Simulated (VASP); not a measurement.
Geometry relaxation, with input and output: AlGa$_{3}$O$_{6}$ (part 4 of 5)

Continued. System: AlGa$_{3}$O$_{6}$ (R3, 10 atoms in the cell). Method: Kohn-Sham DFT of a periodic cell, LDA, VASP PAW LDA potentials, recommended, no spin polarisation (VASP 6.6.1); cutoff 300 eV, 3×3×3 k-mesh, Gaussian smearing of 0.02 eV. 

Geometry of the input (Å; fractional positions):
```
-2.4659  4.2710  0.0000
-4.9318  0.0000  0.0000
-2.4659  1.4237  4.4874
Ga 0.3521  0.3521  0.9437
Ga 0.1479  0.1479  0.5563
Ga 0.8521  0.8521  0.4437
Al 0.6479  0.6479  0.0563
O  0.2500  0.5561  0.2500
O  0.4439  0.0561  0.7500
O  0.5561  0.9439  0.2500
O  0.9439  0.2500  0.2500
O  0.0561  0.7500  0.7500
O  0.7500  0.4439  0.7500
```

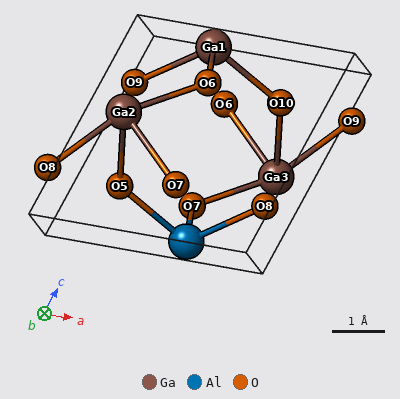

Figure 1. The geometry at step 4, counting from 0 (ball-and-stick view of the cell of the calculation, seen at an oblique angle; atoms are numbered from 1 in the order of the input).

Parts of OUTCAR, continued
```
 -----------------------------------------------------------------------------------
     -4.74424      2.73909      3.94484         0.000000     -0.000000      0.006196
     -2.37212      1.36955      2.40023        -0.000000     -0.000000      0.005751
     -7.11637      4.10864      1.77945         0.000000      0.000000     -0.005266
     -4.74424      2.73909      0.22055        -0.000000      0.000000     -0.002795
     -3.83668      1.44022      1.06413         0.002072      0.002402     -0.004819
     -3.05599      2.87873      3.21488        -0.004534     -0.001696      0.003524
     -6.32288      2.60255      1.06413         0.001044     -0.002995     -0.004819
     -4.07317      4.17450      1.06413        -0.003116      0.000593     -0.004819
     -5.46743      1.20720      3.21488         0.000799      0.004775      0.003524
     -5.70930      4.13134      3.21488         0.003736     -0.003079      0.003524
 -----------------------------------------------------------------------------------
    total drift:                               -0.000024     -0.000029     -0.000068

  FREE ENERGIE OF THE ION-ELECTRON SYSTEM (eV)
  ---------------------------------------------------
  free  energy   TOTEN  =       -74.9166477150 eV

  energy  without entropy=      -74.9166477150  energy(sigma->0) =      -74.91664771

--------------------------------------- Ionic step       17  -------------------------------------------

 number of electron      77.9999957 magnetization

 Free energy of the ion-electron system (eV)
  ---------------------------------------------------
  ext. energy  EPLUGINS =         0.00000000
  ---------------------------------------------------
  free energy    TOTEN  =       -74.91667517 eV

  energy without entropy =      -74.91667517  energy(sigma->0) =      -74.91667517

 E-fermi :   6.1830     XC(G=0): -13.3312

 val. band max:        6.0303464761   @ k =   0.3333   0.0000  -0.0000
 cond. band min:      10.8587074603   @ k =   0.0000   0.0000   0.0000
 fundamental gap:      4.8283609842
 Fermi energy:         6.1829566180

 k-point     1 :       0.0000    0.0000    0.0000
  band No.  band energies     occupation
      1     -13.9024      2.00000
      2     -11.2176      2.00000
      3     -11.2176      2.00000
      4     -11.1803      2.00000
      5     -10.9359      2.00000
      6     -10.9359      2.00000
      7      -6.4411      2.00000
      8      -6.4411      2.00000
      9      -6.2911      2.00000
     10      -6.2329      2.00000
     11      -6.2329      2.00000
     12      -6.1009      2.00000
     13      -6.0578      2.00000
     14      -6.0578      2.00000
     15      -6.0199      2.00000
     16      -6.0199      2.00000
     17      -5.9017      2.00000
     18      -5.7747      2.00000
     19      -5.7747      2.00000
     20      -5.0899      2.00000
     21      -5.0899      2.00000
     22      -1.7835      2.00000
     23      -1.0480      2.00000
     24      -0.0757      2.00000
     25      -0.0757      2.00000
     26       1.0903      2.00000
     27       1.6127      2.00000
     28       1.6127      2.00000
     29       2.0088      2.00000
     30       2.0553      2.00000
     31       4.8005      2.00000
     32       4.8005      2.00000
     33       5.3140      2.00000
     34       5.3140      2.00000
     35       5.6604      2.00000
     36       5.6604      2.00000
     37       5.7665      2.00000
     38       5.8911      2.00000
     39       5.8911      2.00000
     40      10.8587      0.00000
     41      13.6246      0.00000
     42      14.6323      0.00000
     43      16.9133      0.00000
     44      17.5704      0.00000
     45      17.5704      0.00000
     46      17.6871      0.00000

 k-point     2 :       0.3333    0.0000   -0.0000
  band No.  band energies     occupation
      1     -13.2944      2.00000
      2     -11.9353      2.00000
      3     -11.3147      2.00000
      4     -11.1522      2.00000
      5     -11.0389      2.00000
      6     -10.9475      2.00000
      7      -6.4329      2.00000
      8      -6.3845      2.00000
      9      -6.2959      2.00000
     10      -6.2695      2.00000
     11      -6.2268      2.00000
     12      -6.1619      2.00000
     13      -6.1327      2.00000
     14      -6.0799      2.00000
     15      -5.9986      2.00000
     16      -5.9613      2.00000
     17      -5.8950      2.00000
     18      -5.8103      2.00000
     19      -5.6727      2.00000
     20      -5.4487      2.00000
     21      -5.2608      2.00000
     22      -1.4035      2.00000
     23      -0.8745      2.00000
     24      -0.6418      2.00000
     25       0.6170      2.00000
     26       1.3090      2.00000
     27       2.1406      2.00000
     28       2.6249      2.00000
     29       3.2912      2.00000
     30       3.4609      2.00000
     31       3.5293      2.00000
     32       4.0910      2.00000
     33       4.2427      2.00000
     34       4.7482      2.00000
     35       4.9793      2.00000
     36       5.2815      2.00000
     37       5.3934      2.00000
     38       5.8522      2.00000
     39       6.0303      2.00000
     40      12.8258      0.00000
     41      14.0109      0.00000
     42      14.4068      0.00000
     43      16.0438      0.00000
     44      16.4976      0.00000
     45      16.8439      0.00000
     46      17.9927      0.00000

 k-point     3 :       0.3333    0.3333    0.0000
  band No.  band energies     occupation
      1     -13.1620      2.00000
      2     -11.6440      2.00000
      3     -11.4280      2.00000
      4     -11.3488      2.00000
      5     -11.2175      2.00000
      6     -10.9830      2.00000
      7      -6.4471      2.00000
      8      -6.3797      2.00000
      9      -6.3227      2.00000
     10      -6.2943      2.00000
     11      -6.2401      2.00000
     12      -6.2095      2.00000
     13      -6.1325      2.00000
     14      -6.0944      2.00000
     15      -6.0147      2.00000
     16      -5.9681      2.00000
     17      -5.8946      2.00000
     18      -5.8225      2.00000
     19      -5.7543      2.00000
     20      -5.6021      2.00000
     21      -5.0680      2.00000
     22      -1.0857      2.00000
     23      -0.6147      2.00000
     24       0.3581      2.00000
     25       0.8285      2.00000
     26       1.1521      2.00000
     27       1.7496      2.00000
     28       2.5587      2.00000
     29       2.8584      2.00000
     30       3.0632      2.00000
     31       3.4577      2.00000
     32       4.0745      2.00000
     33       4.2953      2.00000
     34       4.8114      2.00000
     35       5.0407      2.00000
     36       5.1469      2.00000
     37       5.5270      2.00000
     38       5.6005      2.00000
     39       5.8065      2.00000
     40      13.1856      0.00000
     41      14.3080      0.00000
     42      14.6063      0.00000
     43      16.0429      0.00000
     44      16.4508      0.00000
     45      16.8194      0.00000
     46      17.6397      0.00000

 k-point     4 :      -0.3333    0.3333    0.0000
  band No.  band energies     occupation
      1     -12.5134      2.00000
      2     -12.3005      2.00000
      3     -11.6551      2.00000
      4     -11.3219      2.00000
      5     -11.1565      2.00000
      6     -10.9407      2.00000
      7      -6.4467      2.00000
      8      -6.4089      2.00000
      9      -6.3102      2.00000
     10      -6.2839      2.00000
     11      -6.2598      2.00000
     12      -6.2007      2.00000
     13      -6.1448      2.00000
     14      -6.0904      2.00000
     15      -5.9956      2.00000
     16      -5.9615      2.00000
     17      -5.9260      2.00000
     18      -5.8498      2.00000
     19      -5.7375      2.00000
     20      -5.5329      2.00000
     21      -5.2805      2.00000
     22      -0.7070      2.00000
     23      -0.1914      2.00000
     24       0.0901      2.00000
     25       0.6743      2.00000
     26       1.3046      2.00000
     27       1.6635      2.00000
     28       2.1255      2.00000
     29       2.9607      2.00000
     30       3.2163      2.00000
     31       3.7182      2.00000
     32       3.9605      2.00000
     33       4.4316      2.00000
     34       4.7569      2.00000
     35       5.1849      2.00000
     36       5.2474      2.00000
     37       5.4813      2.00000
     38       5.6123      2.00000
     39       5.9113      2.00000
     40      13.7639      0.00000
     41      14.0426      0.00000
     42      14.3024      0.00000
     43      15.3980      0.00000
     44      15.9704      0.00000
     45      16.6022      0.00000
     46      17.3282      0.00000

 k-point     5 :       0.0000    0.0000    0.3333
  band No.  band energies     occupation
      1     -13.3674      2.00000
      2     -12.0331      2.00000
      3     -11.2649      2.00000
      4     -11.2262      2.00000
      5     -10.9330      2.00000
      6     -10.8865      2.00000
      7      -6.4238      2.00000
      8      -6.3587      2.00000
      9      -6.3572      2.00000
     10      -6.2446      2.00000
     11      -6.2352      2.00000
     12      -6.1685      2.00000
     13      -6.1020      2.00000
     14      -6.0939      2.00000
     15      -6.0335      2.00000
     16      -5.9531      2.00000
     17      -5.8544      2.00000
     18      -5.7936      2.00000
     19      -5.6287      2.00000
     20      -5.4096      2.00000
     21      -5.1749      2.00000
     22      -1.0988      2.00000
     23      -0.3486      2.00000
     24       0.2390      2.00000
     25       0.5752      2.00000
     26       0.6078      2.00000
     27       2.0970      2.00000
     28       2.2856      2.00000
     29       2.5494      2.00000
     30       2.6916      2.00000
     31       3.5445      2.00000
     32       3.5973      2.00000
     33       3.9537      2.00000
     34       5.0037      2.00000
     35       5.0201      2.00000
     36       5.6533      2.00000
     37       5.6650      2.00000
     38       5.8559      2.00000
     39       5.9463      2.00000
     40      12.4950      0.00000
     41      13.7962      0.00000
     42      14.7412      0.00000
     43      16.2276      0.00000
     44      16.7945      0.00000
     45      18.1416      0.00000
     46      18.2042      0.00000

 k-point     6 :      -0.3333    0.0000    0.3333
  band No.  band energies     occupation
      1     -12.6161      2.00000
      2     -12.3108      2.00000
      3     -11.6440      2.00000
      4     -11.3119      2.00000
      5     -11.1098      2.00000
      6     -10.9163      2.00000
      7      -6.4425      2.00000
      8      -6.3626      2.00000
      9      -6.3383      2.00000
     10      -6.2985      2.00000
     11      -6.2413      2.00000
     12      -6.2038      2.00000
     13      -6.1730      2.00000
     14      -6.1238      2.00000
     15      -6.0019      2.00000
     16      -5.9584      2.00000
     17      -5.9152      2.00000
     18      -5.8933      2.00000
     19      -5.7966      2.00000
     20      -5.2946      2.00000
     21      -5.2145      2.00000
     22      -0.9461      2.00000
     23      -0.0978      2.00000
     24       0.2730      2.00000
     25       0.7445      2.00000
     26       1.4566      2.00000
     27       1.8395      2.00000
     28       2.4537      2.00000
     29       2.8615      2.00000
     30       3.2128      2.00000
     31       3.4878      2.00000
     32       3.8024      2.00000
     33       4.1397      2.00000
     34       4.7317      2.00000
     35       4.7961      2.00000
     36       5.1525      2.00000
     37       5.3311      2.00000
     38       5.4213      2.00000
     39       5.6909      2.00000
     40      14.0014      0.00000
     41      14.2653      0.00000
     42      14.9492      0.00000
     43      15.3440      0.00000
     44      16.2278      0.00000
     45      17.1568      0.00000
     46      17.7995      0.00000

------------------------ aborting loop because EDIFF is reached ----------------------------------------

  FORCE on cell =-STRESS in cart. coord.  units (eV):
  Direction    XX          YY          ZZ          XY          YZ          ZX
  --------------------------------------------------------------------------------------
  -------------------------------------------------------------------------------------
  Total        0.0203900      0.0203900     -0.0148376      0.0000004      0.0000000      0.0000000
  in kB        0.3954380      0.3954380     -0.2877561      0.0000085      0.0000000      0.0000000
  external PRESSURE =       0.1677066 kB  Pullay stress =       0.0000000 kB

 VOLUME and BASIS-vectors are now :
 -----------------------------------------------------------------------------
  energy-cutoff  :      300.00
  volume of cell :       82.61
      direct lattice vectors                 reciprocal lattice vectors
    -2.372436761  4.109181122  0.000000000     0.000000003  0.243357491 -0.078670021
    -4.744873620  0.000000056  0.000000000    -0.210753771 -0.121678743 -0.078670021
    -2.372436794  1.369727056  4.237107458     0.000000000 -0.000000000  0.236010063

 POSITION                                       TOTAL-FORCE (eV/Angst)
 -----------------------------------------------------------------------------------
     -4.74487      2.73945      3.94558        -0.000000     -0.000000      0.004101
     -2.37244      1.36973      2.40049        -0.000000     -0.000000      0.005904
     -7.11731      4.10918      1.77982         0.000000      0.000000     -0.003939
     -4.74487      2.73945      0.22047         0.000000      0.000000     -0.000164
     -3.83716      1.44023      1.06407         0.000889      0.003824     -0.000325
     -3.05635      2.87886      3.21566        -0.003373      0.003363     -0.001643
     -6.32389      2.60296      1.06407         0.002867     -0.002681     -0.000325
     -4.07357      4.17517      1.06407        -0.003756     -0.001142     -0.000325
     -5.46840      1.20745      3.21566         0.004599      0.001240     -0.001643
     -5.70987      4.13205      3.21566        -0.001226     -0.004602     -0.001643
 -----------------------------------------------------------------------------------
    total drift:                               -0.000017     -0.000033     -0.000546

  FREE ENERGIE OF THE ION-ELECTRON SYSTEM (eV)
  ---------------------------------------------------
  free  energy   TOTEN  =       -74.9166751732 eV

  energy  without entropy=      -74.9166751732  energy(sigma->0) =      -74.91667517

 reached required accuracy - stopping structural energy minimisation
```

CONTCAR
```
AlGa3O6
   1.00000000000000
    -2.3724367611608401    4.1091811217682492    0.0000000001762864
    -4.7448736199565591    0.0000000563695227    0.0000000000000000
    -2.3724367937057997    1.3697270563599602    4.2371074575099463
  Ga              Al              O
     3     1     6
Direct
     0.3562676961411372    0.3562676961420187    0.9311969115748323
     0.1444869069941146    0.1444869069933039    0.5665392790192703
     0.8599818112031816    0.8599818112041953    0.4200545663884348
     0.6493225947584934    0.6493225947582689    0.0520322157249616
     0.2667804597087881    0.5497402766817602    0.2511303099616039
     0.4476169625894786    0.0408650053597878    0.7589286991378278
     0.5497402766812539    0.9323489536478250    0.2511303099603388
     0.9323489536478450    0.2667804597105722    0.2511303099598552
     0.0408650053618085    0.7525893329128740    0.7589286991359451
     0.7525893329138987    0.4476169625893940    0.7589286991369301

  0.00000000E+00  0.00000000E+00  0.00000000E+00
  0.00000000E+00  0.00000000E+00  0.00000000E+00
  0.00000000E+00  0.00000000E+00  0.00000000E+00
  0.00000000E+00  0.00000000E+00  0.00000000E+00
  0.00000000E+00  0.00000000E+00  0.00000000E+00
  0.00000000E+00  0.00000000E+00  0.00000000E+00
  0.00000000E+00  0.00000000E+00  0.00000000E+00
  0.00000000E+00  0.00000000E+00  0.00000000E+00
  0.00000000E+00  0.00000000E+00  0.00000000E+00
  0.00000000E+00  0.00000000E+00  0.00000000E+00
```

Trajectory as extended XYZ (Å, eV, eV/Å), 9 of the 17 frames kept, from step=0 to step=16
```
10
Lattice="-2.4659 4.2710 0.0000 -4.9318 0.0000 0.0000 -2.4659 1.4237 4.4874" Properties=species:S:1:pos:R:3:forces:R:3 step=0 energy=-72.53442
Ga   -4.9318    2.8474    4.2348    0.0000   0.0000  -0.4588
Ga   -2.4659    1.4237    2.4963    0.0000   0.0000   0.4213
Ga   -7.3976    4.2710    1.9911    0.0000   0.0000  -0.5148
Al   -4.9318    2.8474    0.2526    0.0000   0.0000   0.1256
O    -3.9757    1.4237    1.1218   -0.2327   0.8202  -0.4064
O    -3.2208    2.9635    3.3655    0.4633   0.7565   0.5487
O    -6.6427    2.7312    1.1218    0.8266  -0.2086  -0.4064
O    -4.1768    4.3871    1.1218   -0.5940  -0.6116  -0.4064
O    -5.6867    1.3076    3.3655    0.4235  -0.7795   0.5487
O    -5.8878    4.2710    3.3655   -0.8868   0.0230   0.5487
10
Lattice="-2.3726 4.1094 0.0000 -4.7452 0.0000 0.0000 -2.3726 1.3698 4.3130" Properties=species:S:1:pos:R:3:forces:R:3 step=2 energy=-74.60861
Ga   -4.7452    2.7396    4.0677    0.0000   0.0000  -0.5807
Ga   -2.3726    1.3698    2.4016    0.0000   0.0000   0.5757
Ga   -7.1178    4.1094    1.9109    0.0000   0.0000  -0.6685
Al   -4.7452    2.7396    0.2435    0.0000   0.0000   0.0358
O    -3.8266    1.3745    1.0760   -0.5950   1.0466  -0.4846
O    -3.0963    2.8557    3.2378    0.4710   0.6739   0.6972
O    -6.3866    2.6267    1.0760    1.2038  -0.0080  -0.4846
O    -4.0222    4.2176    1.0760   -0.6088  -1.0385  -0.4846
O    -5.4691    1.2536    3.2378    0.3481  -0.7448   0.6972
O    -5.6702    4.1096    3.2378   -0.8191   0.0709   0.6972
10
Lattice="-2.3593 4.0864 0.0000 -4.7185 0.0000 0.0000 -2.3593 1.3621 4.2881" Properties=species:S:1:pos:R:3:forces:R:3 step=4 energy=-74.64385
Ga   -4.7185    2.7242    4.0434    0.0000   0.0000  -0.5999
Ga   -2.3593    1.3621    2.3885    0.0000   0.0000   0.5999
Ga   -7.0778    4.0864    1.8989    0.0000   0.0000  -0.7048
Al   -4.7185    2.7242    0.2423    0.0000   0.0000   0.0120
O    -3.8056    1.3683    1.0691   -0.6465   1.0664  -0.4775
O    -3.0781    2.8410    3.2201    0.4706   0.6390   0.7084
O    -6.3493    2.6116    1.0691    1.2468   0.0267  -0.4775
O    -4.0007    4.1929    1.0691   -0.6002  -1.0931  -0.4775
O    -5.4376    1.2452    3.2201    0.3181  -0.7270   0.7084
O    -5.6399    4.0865    3.2201   -0.7887   0.0880   0.7084
10
Lattice="-2.3634 4.0936 0.0000 -4.7269 0.0000 0.0000 -2.3634 1.3645 4.2610" Properties=species:S:1:pos:R:3:forces:R:3 step=6 energy=-74.84481
Ga   -4.7269    2.7291    3.9949    0.0000   0.0000  -0.1687
Ga   -2.3634    1.3645    2.3963    0.0000   0.0000   0.2058
Ga   -7.0903    4.0936    1.8600    0.0000   0.0000  -0.8059
Al   -4.7269    2.7291    0.2414    0.0000   0.0000  -0.3393
O    -3.8369    1.4118    1.0440    0.1962   0.0248   0.4224
O    -3.0652    2.8710    3.2268    0.3414  -0.1723  -0.0531
O    -6.3126    2.6169    1.0440   -0.0766  -0.1823   0.4224
O    -4.0311    4.1584    1.0440   -0.1196   0.1575   0.4224
O    -5.4347    1.2190    3.2268   -0.3199  -0.2096  -0.0531
O    -5.6807    4.0971    3.2268   -0.0215   0.3818  -0.0531
10
Lattice="-2.3772 4.1174 0.0000 -4.7544 0.0000 0.0000 -2.3772 1.3725 4.2583" Properties=species:S:1:pos:R:3:forces:R:3 step=8 energy=-74.89312
Ga   -4.7544    2.7450    3.9802    0.0000   0.0000  -0.1471
Ga   -2.3772    1.3725    2.4085    0.0000   0.0000  -0.0150
Ga   -7.1316    4.1174    1.8184    0.0000   0.0000  -0.2996
Al   -4.7544    2.7450    0.2268    0.0000   0.0000  -0.0568
O    -3.8560    1.4299    1.0576    0.2347   0.1026   0.1355
O    -3.0644    2.8857    3.2283   -0.0611  -0.0669   0.0374
O    -6.3425    2.6244    1.0576   -0.0285  -0.2546   0.1355
O    -4.0648    4.1805    1.0576   -0.2062   0.1519   0.1355
O    -5.4776    1.2110    3.2283   -0.0274   0.0864   0.0374
O    -5.7213    4.1382    3.2283    0.0885  -0.0194   0.0374
```

(Continued in part 5 of 5.)

Time and hardware: the LDA cell relaxation behind this (10 atoms in its input) took 67 s of wall time on 4 MPI ranks of Intel Xeon Platinum 8259CL (Skylake/Cascade Lake). The command was `mpirun -np 4 vasp_std > vasp.out`. The host was shared, so the time is rough.

A closer look at the VASP input:

A setting needs another look in the VASP run above. ENCUT = 300 eV lies below the default cutoff (ENMAX) of the O potential. An incomplete basis shows most in the stress, where it acts as a false pressure (Pulay stress), and so also in a relaxed cell. The usual choice for stresses is about 1.3 times the largest ENMAX.

The run was repeated with this line in the INCAR, all else as before:

```
ENCUT = 520
```

|  | first run | second run |
| --- | --- | --- |
| relaxed volume per atom (Å³) | 8.26 | 9.20 |
| relaxed length of the first cell vector (Å) | 4.745 | 4.908 |
| relaxed length of the third cell vector (Å) | 5.046 | 5.240 |
| gap on the k mesh (eV) | 4.83 | 3.68 |

With the change the gap falls by 1.15 eV and the relaxed volume per atom grows by 0.94 Å³ (11 %). As far as this setting goes, the second run's values are the better ones. The other settings and the input cell are as before, and weren't tested.

Both runs used VASP 6.6.1, the later one in a build with local bug fixes that don't change this comparison. The second took 221 s on one core of an Intel Xeon Platinum 8259CL, on a shared host.
